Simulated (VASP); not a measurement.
**Geometry relaxation, with input and output: HfGe (part 2 of 4)**

Continued. System: HfGe (P1, 8 atoms in the cell). Method: Kohn-Sham DFT of a periodic cell, PBE, VASP PAW PBE potentials, recommended, no spin polarisation (VASP 6.6.1); cutoff 520 eV, 4×6×4 k-mesh, Gaussian smearing of 0.15 eV. The structure was built on a prototype by a generator; it need not be a known phase.

Geometry of the input (Å; fractional positions):
```
7.2162  0.0253  -0.0549
0.0143  4.0129  0.0017
-0.0421  0.0023  5.2971
Hf 0.3239  0.2287  0.6417
Hf 0.6825  0.7347  0.3681
Hf 0.1828  0.7498  0.1445
Hf 0.8207  0.2464  0.8629
Ge 0.9512  0.2383  0.3445
Ge 0.0583  0.7416  0.6763
Ge 0.4590  0.2418  0.1556
Ge 0.5436  0.7437  0.8338
```

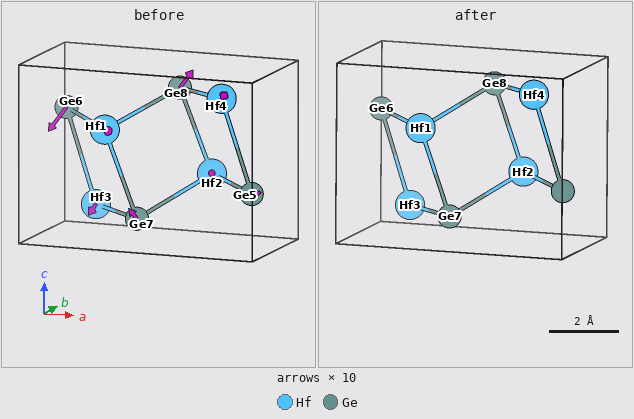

Figure 1. Before (left) and after (right) the relaxation, at one scale (ball-and-stick view of the cell of the calculation, seen slightly off an axis). The pink arrows give the displacements (without the part carried along by the change of the cell), magnified 10 times. Over 18 geometry steps the energy falls by 31.7 meV per atom. The largest force component goes from 0.6 to 0.01 eV/Å. Ge6 moves most relative to the cell: 0.096 Å. By element the largest moves are Ge 0.096 Å, Hf 0.051 Å. The drawn cell changes as follows: a 7.216 → 6.993 Å (−3.1 %), b 4.013 → 3.943 Å (−1.7 %), c 5.297 → 5.354 Å (+1.1 %), β 90.9° → 90.0°, γ 89.6° → 90.0°; the volume changes by −3.7 %. Among the contacts that change: Hf2–Ge6 3.144 → 3.024 Å, Hf3–Ge5 2.868 → 2.758 Å, Ge5–Ge6 2.784 → 2.683 Å, Hf4–Ge8 2.853 → 2.752 Å. The space group (tolerance 0.01 Å) goes from P1 (No. 1) to Pnma (No. 62). (Atoms are counted from 1 in the order of the input.)

Parts of OUTCAR:
```
PREC = Normal
   ENCUT = 520
   EDIFF = 1E-5
   ISMEAR = 0
   LREAL = Auto
   LASPH = True
   NELM = 80
   ISIF = 3
   GGA = PE
   IBRION = 2
   NSW = 110
   EDIFFG = -0.03
   ISYM = 0

 ion  position               nearest neighbor table
   1  0.324  0.229  0.642-   8 2.69   6 2.76   7 2.77   8 2.80   6 2.81   7 2.88   5 3.10   3 3.41
                             3 3.45   3 3.50   3 3.54   2 3.57   2 3.62   4 3.76   4 3.83
   2  0.683  0.735  0.368-   8 2.68   5 2.77   7 2.79   7 2.81   5 2.81   8 2.99   6 3.14   4 3.40
                             4 3.47   4 3.47   4 3.53   1 3.57   1 3.62   3 3.78   3 3.82
   3  0.183  0.750  0.145-   6 2.63   5 2.79   7 2.82   7 2.84   5 2.87   6 2.97   8 3.10   1 3.41
                             1 3.45   1 3.50   1 3.54   4 3.58   4 3.62   2 3.78   2 3.82
   4  0.821  0.246  0.863-   5 2.71   8 2.82   6 2.82   6 2.83   8 2.85   5 2.92   7 3.06   2 3.40
                             2 3.47   2 3.47   2 3.53   3 3.58   3 3.62   1 3.76   1 3.83
   5  0.951  0.238  0.345-   4 2.71   6 2.75   2 2.77   6 2.78   3 2.79   2 2.81   3 2.87   4 2.92
                             1 3.10
   6  0.058  0.742  0.676-   3 2.63   5 2.75   1 2.76   5 2.78   1 2.81   4 2.82   4 2.83   3 2.97
                             2 3.14
   7  0.459  0.242  0.156-   8 2.70   8 2.72   1 2.77   2 2.79   2 2.81   3 2.82   3 2.84   1 2.88
                             4 3.06
   8  0.544  0.744  0.834-   2 2.68   1 2.69   7 2.70   7 2.72   1 2.80   4 2.82   4 2.85   2 2.99
                             3 3.10

IMPORTANT INFORMATION: All symmetrisations will be switched off!
NOSYMM: (Re-)initialisation of all symmetry stuff for point group C_1.

----------------------------------------------------------------------------------------

                                     Primitive cell

  volume of cell :     153.3792

  direct lattice vectors                    reciprocal lattice vectors
     7.216201270  0.025321770 -0.054895150     0.138587194 -0.000495634  0.001102781
     0.014337910  4.012852750  0.001683440    -0.000875325  0.249202452 -0.000114340
    -0.042142350  0.002282400  5.297079830     0.001436497 -0.000084334  0.188794725

  length of vectors
     7.216454492  4.012878718  5.297247956     0.138592468  0.249204015  0.188800209

  position of ions in fractional coordinates (direct lattice)
     0.323881570  0.228731630  0.641721230
     0.682506870  0.734717970  0.368052080
     0.182797540  0.749762930  0.144544080
     0.820659480  0.246406570  0.862890700
     0.951213800  0.238288660  0.344524190
     0.058333230  0.741624120  0.676317170
     0.458968640  0.241782540  0.155567630
     0.543648150  0.743654530  0.833773890

  ion indices of the primitive-cell ions
   primitive index   ion index
                 1           1
                 2           2
                 3           3
                 4           4
                 5           5
                 6           6
                 7           7
                 8           8

----------------------------------------------------------------------------------------

 KPOINTS: Automatic mesh

Automatic generation of k-mesh.
 Grid dimensions read from file:
 generate k-points for:    4    6    4

 Generating k-lattice:

  Cartesian coordinates                     Fractional coordinates (reciprocal lattice)
     0.034646799 -0.000123909  0.000275695     0.250000000  0.000000000 -0.000000000
    -0.000145888  0.041533742 -0.000019057    -0.000000000  0.166666667  0.000000000
     0.000359124 -0.000021084  0.047198681    -0.000000000  0.000000000  0.250000000

  Length of vectors
     0.034648117  0.041534003  0.047200052

  Shift w.r.t. Gamma in fractional coordinates (k-lattice)
     0.000000000  0.000000000  0.000000000

 Subroutine IBZKPT returns following result:
 ===========================================

 Found     52 irreducible k-points:

 Following reciprocal coordinates:
            Coordinates               Weight
  0.000000  0.000000  0.000000      1.000000
  0.250000 -0.000000 -0.000000      2.000000
  0.500000 -0.000000 -0.000000      1.000000
  0.000000  0.166667  0.000000      2.000000
  0.250000  0.166667 -0.000000      2.000000
  0.500000  0.166667  0.000000      2.000000
 -0.250000  0.166667 -0.000000      2.000000
 -0.000000  0.333333  0.000000      2.000000
  0.250000  0.333333 -0.000000      2.000000
  0.500000  0.333333  0.000000      2.000000
 -0.250000  0.333333 -0.000000      2.000000
  0.000000  0.500000  0.000000      1.000000
  0.250000  0.500000  0.000000      2.000000
  0.500000  0.500000 -0.000000      1.000000
 -0.000000  0.000000  0.250000      2.000000
  0.250000  0.000000  0.250000      2.000000
  0.500000  0.000000  0.250000      2.000000
 -0.250000  0.000000  0.250000      2.000000
  0.000000  0.166667  0.250000      2.000000
  0.250000  0.166667  0.250000      2.000000
  0.500000  0.166667  0.250000      2.000000
 -0.250000  0.166667  0.250000      2.000000
 -0.000000  0.333333  0.250000      2.000000
  0.250000  0.333333  0.250000      2.000000
 [... further k-points ...]
   k-points           NKPTS =     52   k-points in BZ     NKDIM =     52   number of bands    NBANDS=     57
   number of dos      NEDOS =    301   number of ions     NIONS =      8
   total plane-waves  NPLWV =  28800
   dimension x,y,z NGX =    40 NGY =   24 NGZ =   30
   dimension x,y,z NGXF=    80 NGYF=   48 NGZF=   60
   ions per type =               4   4
   NGX,Y,Z   is equivalent  to a cutoff of   9.21,  9.94,  9.42 a.u.
   NGXF,Y,Z  is equivalent  to a cutoff of  18.43, 19.89, 18.83 a.u.
 SYSTEM =  unknown system
   PREC   = normal    normal or accurate (medium, high low for compatibility)
   ISTART =      0    job   : 0-new  1-cont  2-samecut
   ICHARG =      2    charge: 1-file 2-atom 10-const
   ISPIN  =      1    spin polarized calculation?
   LNONCOLLINEAR =      F non collinear calculations
   LSORBIT =      F    spin-orbit coupling
   LASPH  =      T    aspherical Exc in radial PAW
   ENCUT  =  520.0 eV  38.22 Ry    6.18 a.u.  13.42  7.46  9.85*2*pi/ulx,y,z
   NELM   =     80;   NELMIN=  2; NELMDL= -5     # of ELM steps
   EDIFF  = 0.1E-04   stopping-criterion for ELM
   LREAL  =      T    real-space projection
   EDIFFG = -.3E-01   stopping-criterion for IOM
   NSW    =    110    number of steps for IOM
   IBRION =      2    ionic relax: 0-MD 1-quasi-New 2-CG
   NFREE  =      1    steps in history (QN), initial steepest desc. (CG)
   ISIF   =      3    stress and relaxation
   ISYM   =      0    0-nonsym 1-usesym 2-fastsym
   POTIM  = 0.5000    time-step for ionic-motion
   TEBEG  =    0.0;   TEEND  =   0.0 temperature during run
   PSTRESS=    0.0 pullay stress
   NELECT =      96.0000    total number of electrons
   NUPDOWN=      -1.0000    fix difference up-down
   EMIN   =  10.00;   EMAX   =-10.00  energy-range for DOS
   EFERMI =   0.00;   METHOD = LEGACY
   ISMEAR =     0;   SIGMA  =   0.15  broadening in eV -4-tet -1-fermi 0-gaus
   EFERMI_NEDOS =   21; number of points for ismear=-14 and -15
   IALGO  =     68    algorithm
   IMIX   =      4    mixing-type and parameters
     AMIX     =   0.40;   BMIX     =  1.00
     AMIX_MAG =   1.60;   BMIX_MAG =  1.00
  volume/ion in A,a.u.               =      19.17       129.38
  Fermi-wavevector in a.u.,A,eV,Ry     =   1.400371  2.646317 26.681548  1.961038
  Thomas-Fermi vector in A             =   2.523338
   LORBIT       =      0    0 simple, 1 ext, 2 COOP (PROOUT), +10 PAW based schemes
   GGA     = PE    functional components
   LHFCALC =     F    Hartree Fock is set to
   AEXX    =    0.0000 exact exchange contribution
   IVDW    =     0    specifies the selected vdW correction
   LEPSILON=     F    determine dielectric tensor
   LRPA    =     F    only Hartree local field effects (RPA)
 conjugate gradient relaxation of ions
 non-spin polarized calculation
 RMM-DIIS sequential band-by-band and
 Gauss-broadening in eV      SIGMA  =   0.15
  energy-cutoff  :      520.00
  volume of cell :      153.38
 maximum number of plane-waves:      4149
   NGX = 27   NGY = 15   NGZ = 19

--------------------------------------- Ionic step        1  -------------------------------------------

 number of electron      96.0000052 magnetization

 Free energy of the ion-electron system (eV)
  ---------------------------------------------------
  ext. energy  EPLUGINS =         0.00000000
  ---------------------------------------------------
  free energy    TOTEN  =       -62.65817522 eV

  energy without entropy =      -62.63919831  energy(sigma->0) =      -62.64868677

------------------------ aborting loop because EDIFF is reached ----------------------------------------

  FORCE on cell =-STRESS in cart. coord.  units (eV):
  Direction    XX          YY          ZZ          XY          YZ          ZX
  --------------------------------------------------------------------------------------
  -------------------------------------------------------------------------------------
  Total       -6.2787205     -5.0790752      0.3894537     -0.6710474     -0.0498839      1.5108427
  in kB      -65.5866083    -53.0552865      4.0681774     -7.0096642     -0.5210802     15.7820452
  external PRESSURE =     -38.1912391 kB  Pullay stress =       0.0000000 kB

 VOLUME and BASIS-vectors are now :
 -----------------------------------------------------------------------------
  energy-cutoff  :      520.00
  volume of cell :      153.38
      direct lattice vectors                 reciprocal lattice vectors
     7.216201270  0.025321770 -0.054895150     0.138587194 -0.000495634  0.001102781
     0.014337910  4.012852750  0.001683440    -0.000875325  0.249202452 -0.000114340
    -0.042142350  0.002282400  5.297079830     0.001436497 -0.000084334  0.188794725

 POSITION                                       TOTAL-FORCE (eV/Angst)
 -----------------------------------------------------------------------------------
      2.31343      0.92753      3.38185        -0.279754      0.458411     -0.486342
      4.92013      2.96644      1.91337         0.134912      0.124435     -0.302842
      1.32376      3.01365      0.75689         0.226193     -0.262366      0.554299
      5.88921      1.01154      4.52617        -0.118758     -0.077907     -0.018073
      6.85305      0.98109      1.77316         0.253198      0.107956      0.049369
      0.40308      2.97905      3.58055        -0.527157     -0.137480     -0.603829
      3.30892      0.98221      0.79927        -0.233325      0.031490      0.317918
      3.89860      2.99985      4.38798         0.544691     -0.244538      0.489501
 -----------------------------------------------------------------------------------
    total drift:                               -0.006503     -0.015676      0.022780

  FREE ENERGIE OF THE ION-ELECTRON SYSTEM (eV)
  ---------------------------------------------------
  free  energy   TOTEN  =       -62.6581752189 eV

  energy  without entropy=      -62.6391983127  energy(sigma->0) =      -62.64868677

--------------------------------------- Ionic step        2  -------------------------------------------

 number of electron      95.9999822 magnetization

------------------------ aborting loop because EDIFF is reached ----------------------------------------

  FORCE on cell =-STRESS in cart. coord.  units (eV):
  Direction    XX          YY          ZZ          XY          YZ          ZX
  --------------------------------------------------------------------------------------
  -------------------------------------------------------------------------------------
  Total        4.1726758      5.0120683      3.2204368      0.1582013      0.0065409     -0.3126223
  in kB       46.6291698     56.0092833     35.9880082      1.7678807      0.0730941     -3.4935176
  external PRESSURE =      46.2088204 kB  Pullay stress =       0.0000000 kB

 VOLUME and BASIS-vectors are now :
 -----------------------------------------------------------------------------
  energy-cutoff  :      520.00
  volume of cell :      143.37
      direct lattice vectors                 reciprocal lattice vectors
     6.942373306 -0.004638642  0.010714275     0.144043343  0.000089949 -0.000209062
    -0.002428189  3.889886529  0.000610888     0.000171829  0.257077021 -0.000038482
     0.007705109  0.000789579  5.309135568    -0.000290711 -0.000029762  0.188355006

 POSITION                                       TOTAL-FORCE (eV/Angst)
 -----------------------------------------------------------------------------------
      2.23961      0.91024      3.38695         0.203222      0.254860     -0.028367
      4.74537      2.86089      1.94721        -0.146990      0.170777     -0.014304
      1.27914      2.90344      0.79673        -0.165377     -0.240268     -0.339848
      5.69787      0.95175      4.58922         0.260095     -0.192756      0.242378
      6.61751      0.92777      1.84196         0.176038      0.065044     -0.043247
      0.38367      2.87878      3.56231        -0.380505     -0.026620     -0.090265
      3.17625      0.94001      0.84627         0.000598     -0.021416      0.014604
      3.80437      2.87932      4.45681         0.052919     -0.009621      0.259050
 -----------------------------------------------------------------------------------
    total drift:                                0.014083     -0.022065      0.004003

  FREE ENERGIE OF THE ION-ELECTRON SYSTEM (eV)
  ---------------------------------------------------
  free  energy   TOTEN  =       -62.8035780309 eV

  energy  without entropy=      -62.7885663084  energy(sigma->0) =      -62.79607217

--------------------------------------- Ionic step        3  -------------------------------------------

 number of electron      95.9999822 magnetization

------------------------ aborting loop because EDIFF is reached ----------------------------------------

  FORCE on cell =-STRESS in cart. coord.  units (eV):
  Direction    XX          YY          ZZ          XY          YZ          ZX
  --------------------------------------------------------------------------------------
  -------------------------------------------------------------------------------------
  Total        0.5201974      1.4960670      2.2393064     -0.1642822     -0.0205080      0.3103600
  in kB        5.6864989     16.3541434     24.4788076     -1.7958389     -0.2241815      3.3926768
  external PRESSURE =      15.5064833 kB  Pullay stress =       0.0000000 kB

 VOLUME and BASIS-vectors are now :
 -----------------------------------------------------------------------------
  energy-cutoff  :      520.00
  volume of cell :      146.57
      direct lattice vectors                 reciprocal lattice vectors
     7.030589008  0.005013326 -0.010422286     0.142236002 -0.000107673  0.000223990
     0.002973133  3.929501006  0.000956418    -0.000181558  0.254485391 -0.000061230
    -0.008353618  0.001270502  5.305251723     0.000279459 -0.000046090  0.188492921

 POSITION                                       TOTAL-FORCE (eV/Angst)
```

(Continued in part 3 of 4.)

Cost: the PBE cell relaxation behind this (8 atoms in its input) took 4.9 min (wall time) on 4 MPI ranks of Intel Xeon 6975P-C (Granite Rapids). Command: `mpirun -np 4 vasp_std > vasp.out`. The host was shared with other jobs, which can slow a run.

Checking the settings:

The output of the VASP run above holds a warning:

```
You have a (more or less) 'small supercell' and for smaller cells
it is recommended to use the reciprocal-space projection scheme!
The real-space optimization is not efficient for small cells and it
is also less accurate ...
Therefore, set LREAL=.FALSE. in the INCAR file.
```

LREAL = Auto evaluates the projectors on a real-space grid. That approximation is meant to save time in large cells, and LREAL = .FALSE. avoids its error.

The run was repeated with this line in the INCAR, all else as before:

```
LREAL = .FALSE.
```

The warning no longer appears.

|  | first run | second run |
| --- | --- | --- |
| relaxed length of the first cell vector (Å) | 6.993 | 6.992 |
| relaxed length of the second cell vector (Å) | 3.943 | 3.944 |
| relaxed length of the third cell vector (Å) | 5.354 | 5.353 |

Here the values hardly move, which could only be known by checking. The table's cell vectors are those of the input file, which needn't be the axes named or drawn above.

Both runs used VASP 6.6.1, the later one in a build with local bug fixes. The second took 32 min on one core of an Intel Xeon Platinum 8259CL, on a shared host.
